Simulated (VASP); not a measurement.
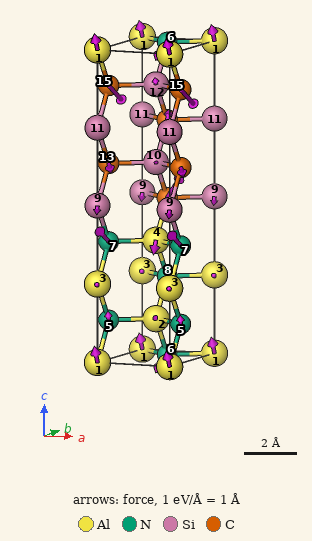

Starting geometry of an interface cell of composition AlSiCN with the computed forces as purple arrows. Style: ball-and-stick. Shown: the cell of the calculation, slightly off an axis.

The run lets the atoms and part of the cell move.

Theory: Kohn-Sham DFT of a periodic cell, LDA, VASP PAW LDA potentials, recommended in VASP 6.6.1.

The input:
```
PREC     = Accurate       # precision mode
ENCUT    = 220            # plane-wave cutoff, eV
EDIFF    = 1E-6           # SCF threshold, eV
ISMEAR   = 0              # smearing method
SIGMA    = 0.05           # smearing width, eV
LREAL    = F              # projectors in reciprocal space
LASPH    = T              # aspherical terms in the spheres
NELM     = 80             # most SCF steps
ALGO     = Normal         # electronic algorithm
ISIF     = 3              # what is computed and relaxed
LWAVE    = F              # write WAVECAR
LCHARG   = F              # write CHGCAR
GGA      = CA             # functional
IBRION   = 2              # ionic algorithm
NSW      = 60             # ionic steps
EDIFFG   = -0.02          # ionic threshold
LATTICE_CONSTRAINTS= .FALSE. .FALSE. .TRUE.
KPAR     = 2
```

Launched with:
```bash
cat potpaw_LDA.64/Al/POTCAR potpaw_LDA.64/N/POTCAR potpaw_LDA.64/Si/POTCAR potpaw_LDA.64/C/POTCAR > POTCAR
mpirun -np 8 vasp_std > vasp.out
```

**What follows when this structure is relaxed?**

It isn't relaxed: the largest force vector, on a C atom, is 1.78 eV/Å. The final displacements follow the starting forces only in part (cosine between the two patterns 0.56). The largest moves relative to the cell, 0.13 Å, are those of Al atoms. By element the largest moves are Al 0.13 Å, C 0.11 Å, N 0.07 Å, Si 0.07 Å. The volume changes by −7.3 %, with a unchanged at 3.084 Å, b unchanged at 4.361 Å, c 12.335 → 11.437 Å (−7.3 %). Near-neighbour distances that change, for instance: N–Si 1.893 → 1.760 Å, Al–N 1.893 → 1.821 Å, C–Si 1.884 → 1.825 Å, Al–N 1.888 → 1.850 Å. Bond angles that change, for instance: Al–C–Si 109.5° → 99.9°, N–Al–N 109.7° → 101.2°, N–Al–C 109.7° → 101.6°. After 19 geometry steps the energy has fallen by 2.145 eV per cell of the calculation. The largest force component goes from 1.5 to 0.0095 eV/Å. Pressure: −46.19 GPa at the start and −26.39 GPa at the end. At step 1 the optimiser overshot: the energy rose above the start, and later steps came back.

The LDA cell relaxation behind this (16 atoms in its input) needed 13 s of wall time on 8 MPI ranks of Intel Xeon Platinum 8559C (Emerald Rapids). The host was shared, so the time is rough.

Refining the calculation:

A setting needs another look in the VASP run above. ENCUT = 220 eV lies below the default cutoff (ENMAX) of the N potential. An incomplete basis shows most in the stress, where it acts as a false pressure (Pulay stress), and so also in a relaxed cell. The usual choice for stresses is about 1.3 times the largest ENMAX.

So the calculation was run again with this line in the INCAR, all else as before:

```
ENCUT = 520
```

|  | first run | second run |
| --- | --- | --- |
| relaxed volume per atom (Å³) | 9.61 | 10.29 |
| relaxed length of the third cell vector (Å) | 11.437 | 12.249 |

With the change the relaxed volume per atom grows by 0.68 Å³ (7.1 %). As far as this setting goes, the second run's values are the better ones. The other settings and the input cell are as before, and weren't tested. Both runs hold part of the cell fixed (LATTICE_CONSTRAINTS).

Both runs used VASP 6.6.1, the later one in a build with local bug fixes that don't change this comparison. The second took 213 s on one core of an Intel Xeon 6975P-C, on a shared host.
